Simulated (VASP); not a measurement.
**Run report: BN, geometry relaxation (part 3 of 3)**

BN (P6₃/mmc, 4 atoms in the cell); Kohn-Sham DFT of a periodic cell, PBE with D3(BJ), VASP PAW PBE potentials, recommended, no spin polarisation (VASP 6.6.1); cutoff 350 eV, 15×15×6 k-mesh, Gaussian smearing of 0.02 eV. The structure derives from an entry of the Crystallography Open Database.

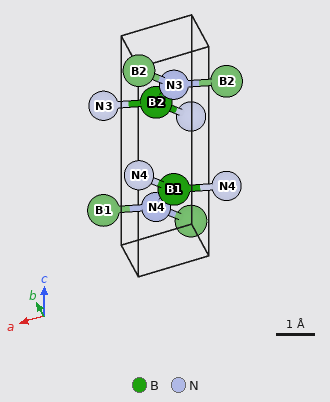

**Figure 1.** The geometry at step 8, counting from 0 (ball-and-stick view of the cell of the calculation, seen at an oblique angle; neighbours outside the cell are drawn fainter; atoms are numbered from 1 in the order of the input).

## Parts of OUTCAR, continued
```
 -----------------------------------------------------------------------------------
    total drift:                               -0.000002      0.000001      0.000000

  FREE ENERGIE OF THE ION-ELECTRON SYSTEM (eV)
  ---------------------------------------------------
  free  energy   TOTEN  =       -35.8160595558 eV

  energy  without entropy=      -35.8160595558  energy(sigma->0) =      -35.81605956

--------------------------------------- Ionic step       15  -------------------------------------------

 number of electron      15.9999999 magnetization

------------------------ aborting loop because EDIFF is reached ----------------------------------------

 Edisp (eV)   -0.64787

 E8    (eV) :    -0.1918

  FORCE on cell =-STRESS in cart. coord.  units (eV):
  Direction    XX          YY          ZZ          XY          YZ          ZX
  --------------------------------------------------------------------------------------
  -------------------------------------------------------------------------------------
  Total      -0.01797    -0.01797    -0.00562     0.00000     0.00000     0.00000
  in kB      -0.89823    -0.89823    -0.28076     0.00000     0.00000     0.00000
  external pressure =       -0.69 kB  Pullay stress =        0.00 kB

 VOLUME and BASIS-vectors are now :
 -----------------------------------------------------------------------------
  energy-cutoff  :      350.00
  volume of cell :       32.06
      direct lattice vectors                 reciprocal lattice vectors
     2.489055825 -0.000000000 -0.000000000     0.401758767  0.231955533  0.000000000
    -1.244527912  2.155585571  0.000000000     0.000000000  0.463911066  0.000000000
     0.000000000 -0.000000000  5.975043162    -0.000000000 -0.000000000  0.167362808

 POSITION                                       TOTAL-FORCE (eV/Angst)
 -----------------------------------------------------------------------------------
     -0.00000      1.43706      1.49376        -0.000000      0.000000      0.000000
      1.24453      0.71853      4.48128         0.000000      0.000000      0.000000
     -0.00000      1.43706      4.48128        -0.000000     -0.000000      0.000000
      1.24453      0.71853      1.49376         0.000000      0.000000      0.000000
 -----------------------------------------------------------------------------------
    total drift:                               -0.000002      0.000001      0.000000

  FREE ENERGIE OF THE ION-ELECTRON SYSTEM (eV)
  ---------------------------------------------------
  free  energy   TOTEN  =       -35.8160594686 eV

  energy  without entropy=      -35.8160594686  energy(sigma->0) =      -35.81605947

--------------------------------------- Ionic step       16  -------------------------------------------

 number of electron      15.9999999 magnetization

 Free energy of the ion-electron system (eV)
  ---------------------------------------------------
  ext. energy  EPLUGINS =         0.00000000
  ---------------------------------------------------
  free energy    TOTEN  =       -35.16801352 eV

  energy without entropy =      -35.16801352  energy(sigma->0) =      -35.16801352

 E-fermi :   3.4997     XC(G=0): -10.8100

 val. band max:        3.3271227629   @ k =   0.3333   0.2667   0.0000
 cond. band min:       7.5245069922   @ k =   0.4667   0.0667   0.1667
 fundamental gap:      4.1973842293
 Fermi energy:         3.4997188238

 k-point     1 :       0.0000    0.0000    0.0000
  band No.  band energies     occupation
      1     -14.8239      2.00000
      2     -14.1989      2.00000
      3      -3.5922      2.00000
      4      -0.1735      2.00000
      5       1.9485      2.00000
      6       1.9485      2.00000
      7       2.0451      2.00000
      8       2.0451      2.00000
      9       9.3670      0.00000
     10      14.8962      0.00000
     11      14.8963      0.00000
     12      14.8993      0.00000

 k-point     2 :       0.0667    0.0000    0.0000
  band No.  band energies     occupation
      1     -14.7335      2.00000
      2     -14.1146      2.00000
      3      -3.4676      2.00000
      4      -0.0645      2.00000
      5       1.5853      2.00000
      6       1.6848      2.00000
      7       1.7791      2.00000
      8       1.8841      2.00000
      9       9.5323      0.00000
     10      14.7921      0.00000
     11      14.8129      0.00000
     12      15.1283      0.00000

 k-point     3 :       0.1333   -0.0000    0.0000
  band No.  band energies     occupation
      1     -14.4676      2.00000
      2     -13.8659      2.00000
      3      -3.1037      2.00000
      4       0.2448      2.00000
      5       0.5908      2.00000
      6       0.7079      2.00000
      7       1.3198      2.00000
      8       1.4404      2.00000
      9       9.9707      0.00000
     10      14.3709      0.00000
     11      14.5312      0.00000
     12      15.1004      0.00000

 k-point     4 :       0.2000   -0.0000    0.0000
  band No.  band energies     occupation
      1     -14.0348      2.00000
      2     -13.4624      2.00000
      3      -2.5056      2.00000
      4      -0.7703      2.00000
      5      -0.6251      2.00000
      6       0.7274      2.00000
      7       0.7433      2.00000
      8       0.8626      2.00000
      9      10.5896      0.00000
     10      13.4725      0.00000
     11      13.8460      0.00000
     12      14.1785      0.00000

 k-point     5 :       0.2667   -0.0000    0.0000
  band No.  band energies     occupation
      1     -13.4543      2.00000
      2     -12.9275      2.00000
      3      -2.2721      2.00000
      4      -2.0865      2.00000
      5      -1.6933      2.00000
      6       0.1334      2.00000
      7       0.2825      2.00000
      8       1.3976      2.00000
      9      11.3236      0.00000
     10      11.8025      0.00000
     11      12.7572      0.00000
     12      13.8459      0.00000

 [... the levels of 18 k-points are left out ...]

 k-point    24 :       0.4000    0.2000    0.0000
  band No.  band energies     occupation
      1     -11.0955      2.00000
      2     -10.9708      2.00000
      3      -5.3177      2.00000
      4      -5.1351      2.00000
      5      -2.7519      2.00000
      6      -2.5709      2.00000
      7       2.0580      2.00000
      8       3.2839      2.00000
      9       7.9243      0.00000
     10       9.1751      0.00000
     11      15.1391      0.00000
     12      15.4326      0.00000

 [... further k-points ...]

------------------------ aborting loop because EDIFF is reached ----------------------------------------

 Edisp (eV)   -0.64805

 E8    (eV) :    -0.1919

  FORCE on cell =-STRESS in cart. coord.  units (eV):
  Direction    XX          YY          ZZ          XY          YZ          ZX
  --------------------------------------------------------------------------------------
  -------------------------------------------------------------------------------------
  Total      -0.00505    -0.00505    -0.00288    -0.00000    -0.00000     0.00000
  in kB      -0.25227    -0.25227    -0.14398    -0.00000    -0.00000     0.00000
  external pressure =       -0.22 kB  Pullay stress =        0.00 kB

 VOLUME and BASIS-vectors are now :
 -----------------------------------------------------------------------------
  energy-cutoff  :      350.00
  volume of cell :       32.05
      direct lattice vectors                 reciprocal lattice vectors
     2.488942029 -0.000000000 -0.000000000     0.401777136  0.231966138  0.000000000
    -1.244471015  2.155487021  0.000000000     0.000000000  0.463932276  0.000000000
     0.000000000 -0.000000000  5.974074409    -0.000000000 -0.000000000  0.167389947

 POSITION                                       TOTAL-FORCE (eV/Angst)
 -----------------------------------------------------------------------------------
     -0.00000      1.43699      1.49352        -0.000000     -0.000000      0.000000
      1.24447      0.71850      4.48056        -0.000000      0.000000      0.000000
     -0.00000      1.43699      4.48056        -0.000000      0.000000      0.000000
      1.24447      0.71850      1.49352         0.000000     -0.000000      0.000000
 -----------------------------------------------------------------------------------
    total drift:                               -0.000002      0.000001      0.000000

  FREE ENERGIE OF THE ION-ELECTRON SYSTEM (eV)
  ---------------------------------------------------
  free  energy   TOTEN  =       -35.8160611383 eV

  energy  without entropy=      -35.8160611383  energy(sigma->0) =      -35.81606114

 reached required accuracy - stopping structural energy minimisation
```

## CONTCAR
```
BN
   1.00000000000000
     2.4889420290633471   -0.0000000000000000   -0.0000000000000000
    -1.2444710145316735    2.1554870210263513    0.0000000000000000
     0.0000000000000000   -0.0000000000000000    5.9740744090985514
  B               N
     2     2
Direct
     0.3333333300000021    0.6666666699999979    0.2500000000000000
     0.6666666699999979    0.3333333300000021    0.7500000000000000
     0.3333333300000021    0.6666666699999979    0.7500000000000000
     0.6666666699999979    0.3333333300000021    0.2500000000000000

  0.00000000E+00  0.00000000E+00  0.00000000E+00
  0.00000000E+00  0.00000000E+00  0.00000000E+00
  0.00000000E+00  0.00000000E+00  0.00000000E+00
  0.00000000E+00  0.00000000E+00  0.00000000E+00
```

## Trajectory as extended XYZ (Å, eV, eV/Å), 16 frames, from step=0 to step=15
```
4
Lattice="2.4982 0.0000 0.0000 -1.2491 2.1635 0.0000 0.0000 0.0000 6.6357" Properties=species:S:1:pos:R:3:forces:R:3 step=0 energy=-35.66675
B     0.0000    1.4424    1.6589    0.0000   0.0000   0.0000
B     1.2491    0.7212    4.9768    0.0000   0.0000   0.0000
N     0.0000    1.4424    4.9768    0.0000   0.0000   0.0000
N     1.2491    0.7212    1.6589    0.0000   0.0000   0.0000
4
Lattice="2.4548 0.0000 0.0000 -1.2274 2.1259 0.0000 0.0000 -0.0000 6.4101" Properties=species:S:1:pos:R:3:forces:R:3 step=1 energy=-35.70794
B     0.0000    1.4173    1.6025    0.0000   0.0000   0.0000
B     1.2274    0.7086    4.8076    0.0000   0.0000   0.0000
N     0.0000    1.4173    4.8076    0.0000   0.0000   0.0000
N     1.2274    0.7086    1.6025    0.0000   0.0000   0.0000
4
Lattice="2.4680 0.0000 0.0000 -1.2340 2.1374 0.0000 0.0000 -0.0000 6.4788" Properties=species:S:1:pos:R:3:forces:R:3 step=2 energy=-35.71808
B     0.0000    1.4249    1.6197    0.0000   0.0000   0.0000
B     1.2340    0.7125    4.8591    0.0000   0.0000   0.0000
N     0.0000    1.4249    4.8591    0.0000   0.0000   0.0000
N     1.2340    0.7125    1.6197    0.0000   0.0000   0.0000
4
Lattice="2.4755 -0.0000 0.0000 -1.2378 2.1439 0.0000 0.0000 -0.0000 6.3018" Properties=species:S:1:pos:R:3:forces:R:3 step=3 energy=-35.77436
B     0.0000    1.4293    1.5754    0.0000   0.0000   0.0000
B     1.2378    0.7146    4.7263    0.0000   0.0000   0.0000
N     0.0000    1.4293    4.7263    0.0000   0.0000   0.0000
N     1.2378    0.7146    1.5754    0.0000   0.0000   0.0000
4
Lattice="2.4860 -0.0000 0.0000 -1.2430 2.1529 0.0000 0.0000 -0.0000 6.0566" Properties=species:S:1:pos:R:3:forces:R:3 step=4 energy=-35.81344
B     0.0000    1.4353    1.5142    0.0000   0.0000   0.0000
B     1.2430    0.7176    4.5425    0.0000   0.0000   0.0000
N     0.0000    1.4353    4.5425    0.0000   0.0000   0.0000
N     1.2430    0.7176    1.5142    0.0000   0.0000   0.0000
4
Lattice="2.4894 -0.0000 0.0000 -1.2447 2.1559 0.0000 0.0000 -0.0000 5.9762" Properties=species:S:1:pos:R:3:forces:R:3 step=5 energy=-35.81605
B     0.0000    1.4372    1.4940    0.0000   0.0000   0.0000
B     1.2447    0.7186    4.4821    0.0000   0.0000   0.0000
N     0.0000    1.4372    4.4821    0.0000   0.0000   0.0000
N     1.2447    0.7186    1.4940    0.0000   0.0000   0.0000
4
Lattice="2.4890 -0.0000 0.0000 -1.2445 2.1555 0.0000 0.0000 -0.0000 5.9862" Properties=species:S:1:pos:R:3:forces:R:3 step=6 energy=-35.81601
B     0.0000    1.4370    1.4966    0.0000   0.0000   0.0000
B     1.2445    0.7185    4.4897    0.0000   0.0000   0.0000
N     0.0000    1.4370    4.4897    0.0000   0.0000   0.0000
N     1.2445    0.7185    1.4966    0.0000   0.0000   0.0000
4
Lattice="2.4886 -0.0000 0.0000 -1.2443 2.1552 0.0000 0.0000 -0.0000 5.9846" Properties=species:S:1:pos:R:3:forces:R:3 step=7 energy=-35.81602
B     0.0000    1.4368    1.4962    0.0000   0.0000   0.0000
B     1.2443    0.7184    4.4885    0.0000   0.0000   0.0000
N     0.0000    1.4368    4.4885    0.0000   0.0000   0.0000
N     1.2443    0.7184    1.4962    0.0000   0.0000   0.0000
4
Lattice="2.4884 -0.0000 0.0000 -1.2442 2.1550 0.0000 0.0000 -0.0000 5.9835" Properties=species:S:1:pos:R:3:forces:R:3 step=8 energy=-35.81602
B     0.0000    1.4367    1.4959    0.0000   0.0000   0.0000
B     1.2442    0.7183    4.4876    0.0000   0.0000   0.0000
N     0.0000    1.4367    4.4876    0.0000   0.0000   0.0000
N     1.2442    0.7183    1.4959    0.0000   0.0000   0.0000
4
Lattice="2.4885 -0.0000 -0.0000 -1.2442 2.1551 0.0000 0.0000 -0.0000 5.9826" Properties=species:S:1:pos:R:3:forces:R:3 step=9 energy=-35.81603
B     0.0000    1.4367    1.4956    0.0000   0.0000   0.0000
B     1.2442    0.7184    4.4869    0.0000   0.0000   0.0000
N     0.0000    1.4367    4.4869    0.0000   0.0000   0.0000
N     1.2442    0.7184    1.4956    0.0000   0.0000   0.0000
4
Lattice="2.4887 -0.0000 -0.0000 -1.2443 2.1553 0.0000 0.0000 -0.0000 5.9800" Properties=species:S:1:pos:R:3:forces:R:3 step=10 energy=-35.81605
B     0.0000    1.4368    1.4950    0.0000   0.0000   0.0000
B     1.2443    0.7184    4.4850    0.0000   0.0000   0.0000
N     0.0000    1.4368    4.4850    0.0000   0.0000   0.0000
N     1.2443    0.7184    1.4950    0.0000   0.0000   0.0000
4
Lattice="2.4891 -0.0000 -0.0000 -1.2445 2.1556 0.0000 0.0000 -0.0000 5.9748" Properties=species:S:1:pos:R:3:forces:R:3 step=11 energy=-35.81606
B     0.0000    1.4371    1.4937    0.0000   0.0000   0.0000
B     1.2445    0.7185    4.4811    0.0000   0.0000   0.0000
N     0.0000    1.4371    4.4811    0.0000   0.0000   0.0000
N     1.2445    0.7185    1.4937    0.0000   0.0000   0.0000
4
Lattice="2.4890 -0.0000 -0.0000 -1.2445 2.1556 0.0000 0.0000 -0.0000 5.9755" Properties=species:S:1:pos:R:3:forces:R:3 step=12 energy=-35.81606
B     0.0000    1.4370    1.4939    0.0000   0.0000   0.0000
B     1.2445    0.7185    4.4816    0.0000   0.0000   0.0000
N     0.0000    1.4370    4.4816    0.0000   0.0000   0.0000
N     1.2445    0.7185    1.4939    0.0000   0.0000   0.0000
4
Lattice="2.4890 -0.0000 -0.0000 -1.2445 2.1556 0.0000 0.0000 -0.0000 5.9753" Properties=species:S:1:pos:R:3:forces:R:3 step=13 energy=-35.81606
B     0.0000    1.4370    1.4938    0.0000   0.0000   0.0000
B     1.2445    0.7185    4.4815    0.0000   0.0000   0.0000
N     0.0000    1.4370    4.4815    0.0000   0.0000   0.0000
N     1.2445    0.7185    1.4938    0.0000   0.0000   0.0000
4
Lattice="2.4891 -0.0000 -0.0000 -1.2445 2.1556 0.0000 0.0000 -0.0000 5.9750" Properties=species:S:1:pos:R:3:forces:R:3 step=14 energy=-35.81606
B     0.0000    1.4371    1.4938    0.0000   0.0000   0.0000
B     1.2445    0.7185    4.4813    0.0000   0.0000   0.0000
N     0.0000    1.4371    4.4813    0.0000   0.0000   0.0000
N     1.2445    0.7185    1.4938    0.0000   0.0000   0.0000
4
Lattice="2.4889 -0.0000 -0.0000 -1.2445 2.1555 0.0000 0.0000 -0.0000 5.9741" Properties=species:S:1:pos:R:3:forces:R:3 step=15 energy=-35.81606
B     0.0000    1.4370    1.4935    0.0000   0.0000   0.0000
B     1.2445    0.7185    4.4806    0.0000   0.0000   0.0000
N     0.0000    1.4370    4.4806    0.0000   0.0000   0.0000
N     1.2445    0.7185    1.4935    0.0000   0.0000   0.0000
```

This output came from the following input.

## INCAR
```
ALGO = Normal
EDIFF = 1E-7
EDIFFG = -0.002
ENCUT = 350
GGA = PE
IBRION = 2
ISIF = 3
ISMEAR = 0
IVDW = 12
LASPH = True
LCHARG = False
LREAL = False
LWAVE = False
NELM = 80
NSW = 80
PREC = Accurate
SIGMA = 0.02
```

## KPOINTS
```
k-points
0
Gamma
  15 15 6
```

## POSCAR
```
BN
1.0
    2.4982400000      0.0000000000      0.0000000000
   -1.2491200000      2.1635393000      0.0000000000
    0.0000000000      0.0000000000      6.6357000000
B N
2 2
Direct
    0.3333333300      0.6666666700      0.2500000000
    0.6666666700      0.3333333300      0.7500000000
    0.3333333300      0.6666666700      0.7500000000
    0.6666666700      0.3333333300      0.2500000000
```

Launched with:
```bash
cat potpaw_PBE.64/B/POTCAR potpaw_PBE.64/N/POTCAR > POTCAR
mpirun -np 1 vasp_std > vasp.out
```

## Results in brief

| quantity | value |
| --- | --- |
| outcome | converged |
| space group (tolerance 0.01 Å) | P6₃/mmc (194) |
| electrons treated | 16 |
| free energy | −35.8161 eV |
| dispersion energy | −0.6481 eV |
| gap on the k-point mesh | 4.20 eV |
| pressure | −0.02 GPa |
| final volume | 32.05 Å³ |
| largest force (length of the vector) at the end | under 0.001 eV/Å |
| final cell | a = 2.489 Å, b = 2.489 Å, c = 5.974 Å, α = 90.00°, β = 90.00°, γ = 120.00° |
| hardware | 1 thread of Intel Xeon (Emerald Rapids), 192 GiB of memory available, shared host |
| wall time | 66 s |
| peak memory | 0.17 GiB |

## Notes

The volume changed by more than 5 % on the plane waves of the start, so the result carries a basis error; a second relaxation from the end is advised.

In VASP's log, the TOTEN of an electronic step leaves out the dispersion correction, which the final TOTEN includes.

Refining the calculation:

A setting needs another look in the VASP run above. ENCUT = 350 eV lies below the default cutoff (ENMAX) of the N potential. An incomplete basis shows most in the stress, where it acts as a false pressure (Pulay stress), and so also in a relaxed cell. The usual choice for stresses is about 1.3 times the largest ENMAX.

The run was repeated with this line in the INCAR, and nothing else changed:

```
ENCUT = 520
```

|  | first run | second run |
| --- | --- | --- |
| relaxed volume per atom (Å³) | 8.01 | 8.96 |
| relaxed length of the first cell vector (Å) | 2.489 | 2.507 |
| relaxed length of the third cell vector (Å) | 5.974 | 6.585 |
| gap on the k mesh (eV) | 4.20 | 4.27 |

With the change the relaxed volume per atom grows by 0.95 Å³ (12 %) and the gap rises by 0.07 eV. As far as this setting goes, the second run's values are the better ones. The other settings and the input cell are as before, and weren't tested.

Both runs used VASP 6.6.1, the later one in a build with local bug fixes that don't change this comparison. The second took 88 s on one core of an Intel Xeon 6975P-C, on a shared host.
